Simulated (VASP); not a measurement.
# Workfunction calculation, with input and output: GeSe (part 4 of 4)

The same run, continued: GeSe (slab, 24 atoms in the cell); Kohn-Sham DFT of a periodic cell, PBEsol, VASP PAW PBE potentials, recommended, no spin polarisation (VASP 6.6.1); cutoff 520 eV, 6×2×1 k-mesh, Gaussian smearing of 0.05 eV. The structure derives from an entry of the Crystallography Open Database.

Geometry of the input (Å; fractional positions):
```
4.3800  0.0000  0.0000
0.0000  10.7900  0.0000
0.0000  0.0000  14.5500
Ge 0.8940  0.1210  0.1718
Ge 0.6060  0.6210  0.1718
Ge 0.8940  0.1210  0.4344
Ge 0.6060  0.6210  0.4344
Ge 0.3940  0.3790  0.3031
Ge 0.1060  0.8790  0.3031
Ge 0.8940  0.1210  0.6969
Ge 0.6060  0.6210  0.6969
Ge 0.3940  0.3790  0.5656
Ge 0.1060  0.8790  0.5656
Ge 0.3940  0.3790  0.8282
Ge 0.1060  0.8790  0.8282
Se 0.4970  0.8520  0.1718
Se 0.0030  0.3520  0.1718
Se 0.4970  0.8520  0.4344
Se 0.0030  0.3520  0.4344
Se 0.9970  0.6480  0.3031
Se 0.5030  0.1480  0.3031
Se 0.4970  0.8520  0.6969
Se 0.0030  0.3520  0.6969
Se 0.9970  0.6480  0.5656
Se 0.5030  0.1480  0.5656
Se 0.9970  0.6480  0.8282
Se 0.5030  0.1480  0.8282
```

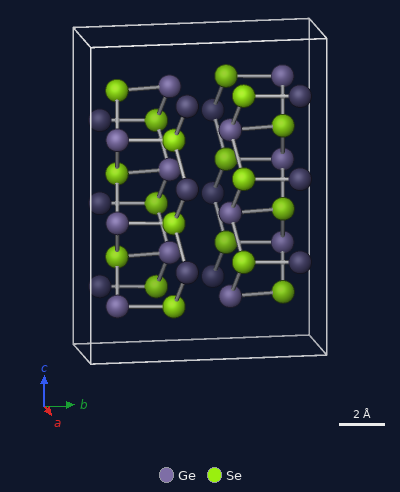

*The structure (ball-and-stick view of the cell of the calculation, seen slightly off an axis; neighbours outside the cell are drawn fainter). An atom can appear more than once, as a periodic image.*

CONTCAR, continued:
```
  0.00000000E+00  0.00000000E+00  0.00000000E+00
  0.00000000E+00  0.00000000E+00  0.00000000E+00
  0.00000000E+00  0.00000000E+00  0.00000000E+00
  0.00000000E+00  0.00000000E+00  0.00000000E+00
  0.00000000E+00  0.00000000E+00  0.00000000E+00
  0.00000000E+00  0.00000000E+00  0.00000000E+00
  0.00000000E+00  0.00000000E+00  0.00000000E+00
  0.00000000E+00  0.00000000E+00  0.00000000E+00
  0.00000000E+00  0.00000000E+00  0.00000000E+00
  0.00000000E+00  0.00000000E+00  0.00000000E+00
  0.00000000E+00  0.00000000E+00  0.00000000E+00
  0.00000000E+00  0.00000000E+00  0.00000000E+00
  0.00000000E+00  0.00000000E+00  0.00000000E+00
  0.00000000E+00  0.00000000E+00  0.00000000E+00
  0.00000000E+00  0.00000000E+00  0.00000000E+00
  0.00000000E+00  0.00000000E+00  0.00000000E+00
  0.00000000E+00  0.00000000E+00  0.00000000E+00
  0.00000000E+00  0.00000000E+00  0.00000000E+00
  0.00000000E+00  0.00000000E+00  0.00000000E+00
  0.00000000E+00  0.00000000E+00  0.00000000E+00
  0.00000000E+00  0.00000000E+00  0.00000000E+00
  0.00000000E+00  0.00000000E+00  0.00000000E+00
  0.00000000E+00  0.00000000E+00  0.00000000E+00
  0.00000000E+00  0.00000000E+00  0.00000000E+00
```

Summary:

| quantity | value |
| --- | --- |
| outcome | converged |
| electrons treated | 240 |
| free energy | −106.7116 eV |
| gap on the k-point mesh | 0.65 eV |
| largest force (length of the vector) | 0.935 eV/Å |
| hardware | 8 threads of Intel Xeon (Granite Rapids), 192 GiB of memory available, shared host |
| wall time | 2.5 min (CPU time 20 min) |
| peak memory | 0.6 GiB |

Refining the calculation:

There is a warning in the output of the VASP run above:

```
The minimum charge density times volume of the cell along the axis
of the dipole correction is larger 1E-1, which could mean that your
workfunction is not accurate as there is no field free region in
your cell. Please consider either increasing the size of your cell
along the dipole correction (vacuum dimension) or perhaps
increasing the precision of your calculation.
```

The vacuum is too thin. The density hasn't died away where the dipole correction puts its step in the potential, so the correction isn't reliable.

The run was repeated with 8 Å more vacuum around the slab, and nothing else changed.

The warning no longer appears.

|  | first run | second run |
| --- | --- | --- |
| gap on the k mesh (eV) | 0.65 | 0.67 |
| energy per atom, σ → 0 (eV) | -4.4463 | -4.4418 |
| largest force on an atom (eV/Å) | 0.935 | 0.986 |

With the change the energy per atom rises by 0.0045 eV and the largest force rises by 0.051 eV/Å. As far as this setting goes, the second run's values are the better ones. The other settings are as before, and weren't tested. A separate warning, that VASP found no points to average the vacuum level over, does appear in the second run's output, so the level should be checked against the potential.

Both runs used VASP 6.6.1, the later one in a build with local bug fixes that don't change this comparison. The second took 46 min on one core of an Intel Xeon 6975P-C, on a shared host.

Command line:

```sh
cat potpaw_PBE.64/Ge_d/POTCAR potpaw_PBE.64/Se/POTCAR > POTCAR
mpirun -np 8 vasp_std > vasp.out
```
